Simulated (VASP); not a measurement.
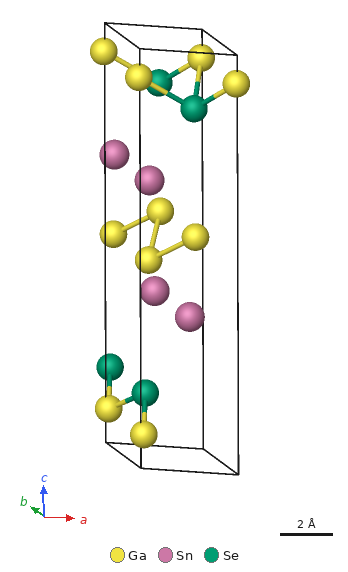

Crystalline Ga₂SnSe (a generated structure, set up in P1), before the relaxation. A ball-and-stick model of the cell of the calculation, repeated 1 × 2 × 1 with one cell outlined, seen slightly off an axis.

The run lets cell and atoms move.

Level of theory: Kohn-Sham DFT of a periodic cell, PBE, VASP PAW PBE potentials, recommended (VASP).

Input
```
ALGO = Fast ; EDIFF = 1E-5
EDIFFG = -0.03 ; ENCUT = 520
GGA = PE ; IBRION = 2
ISIF = 3 ; ISMEAR = 0
ISYM = 0 ; KPAR = 8
LASPH = True ; LCHARG = False
LREAL = Auto ; LWAVE = False
NELM = 80 ; NSW = 110
PREC = Normal ; SIGMA = 0.15
```

Command:
```bash
cat potpaw_PBE.64/Ga_d/POTCAR potpaw_PBE.64/Sn_d/POTCAR potpaw_PBE.64/Se/POTCAR > POTCAR
mpirun -np 8 vasp_std > vasp.out
```

The structure:
```xyz
8
Lattice="3.8368 0.0077 -0.0598 -1.9118 3.4312 0.0185 -0.2482 -0.0545 16.9276" Properties=species:S:1:pos:R:3 pbc="T T T"
Ga    0.0711    0.1418    1.3292
Ga   -0.2819    0.0524   15.7468
Ga   -0.1423    2.2488    7.7909
Ga    1.8406    1.2547    9.0883
Sn   -0.1371    2.2096   11.0115
Sn    1.7068    0.9318    5.9475
Se   -0.2186    2.3145    2.4048
Se    1.7732    0.9199   14.3544
```

> Where does the relaxation end?

Over 49 geometry steps the energy falls by 99.4 meV per atom. The largest force component goes from 1.4 to 0.028 eV/Å. Pressure: −0.27 GPa at the start and 0.06 GPa at the end. The atom that moves furthest relative to the cell is a Se atom (0.20 Å in a general direction near [−1 3 1]). Largest moves by element: Se 0.20 Å, Ga 0.16 Å, Sn 0.16 Å. The drawn cell changes as follows: a 3.837 → 3.944 Å (+2.8 %), b 3.928 → 3.953 Å (+0.6 %), c 16.929 → 16.341 Å (−3.5 %), α 89.5° → 91.0°, β 91.7° → 90.2°, γ 119.0° → 120.1°; the volume changes by −1.2 %. Some distances before and after: Ga–Se 2.908 → 2.536 Å, Ga–Se 2.785 → 2.531 Å, Ga–Se 2.309 → 2.537 Å, Ga–Se 2.385 → 2.540 Å. Bond angles that change, for instance: Se–Ga–Se 90.6° → 102.2°, Ga–Se–Ga 90.6° → 102.2°, Ga–Ga–Se 125.8° → 115.4°. The space group stays P1 (No. 1).

The end point in the same view:

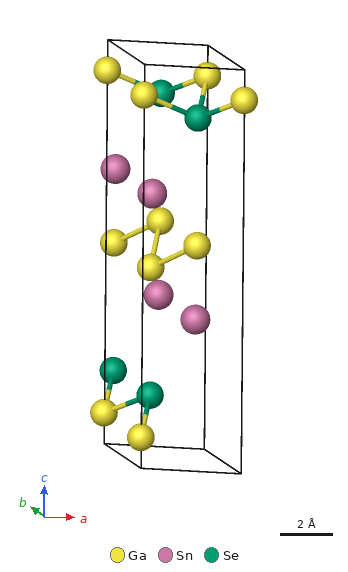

Limits of the set-up: layers or molecules are held without a dispersion correction, so any spacing between them is unreliable.

Time and hardware: the PBE cell relaxation behind this (8 atoms in its input) took 30 min of wall time on 8 MPI ranks of Intel Xeon Platinum 8259CL (Skylake/Cascade Lake). The host was shared, so the time is rough.

Checking the settings:

There is a warning in the output of the VASP run above:

```
You have a (more or less) 'small supercell' and for smaller cells
it is recommended to use the reciprocal-space projection scheme!
The real-space optimization is not efficient for small cells and it
is also less accurate ...
Therefore, set LREAL=.FALSE. in the INCAR file.
```

LREAL = Auto evaluates the projectors on a real-space grid. That approximation is meant to save time in large cells, and LREAL = .FALSE. avoids its error.

So the calculation was run again with this line in the INCAR, and nothing else changed:

```
LREAL = .FALSE.
```

The warning no longer appears.

|  | first run | second run |
| --- | --- | --- |
| relaxed length of the first cell vector (Å) | 3.944 | 3.944 |
| relaxed length of the second cell vector (Å) | 3.953 | 3.967 |
| relaxed length of the third cell vector (Å) | 16.341 | 16.237 |

The relaxed cell differs a little between the runs, which may also reflect where each relaxation stopped. The table's cell vectors are those of the input file, which needn't be the axes named or drawn above.

Both runs used VASP 6.6.1, the later one in a build with local bug fixes that don't change this comparison. The second took 52 min on one core of an Intel Xeon 6975P-C, on a shared host.
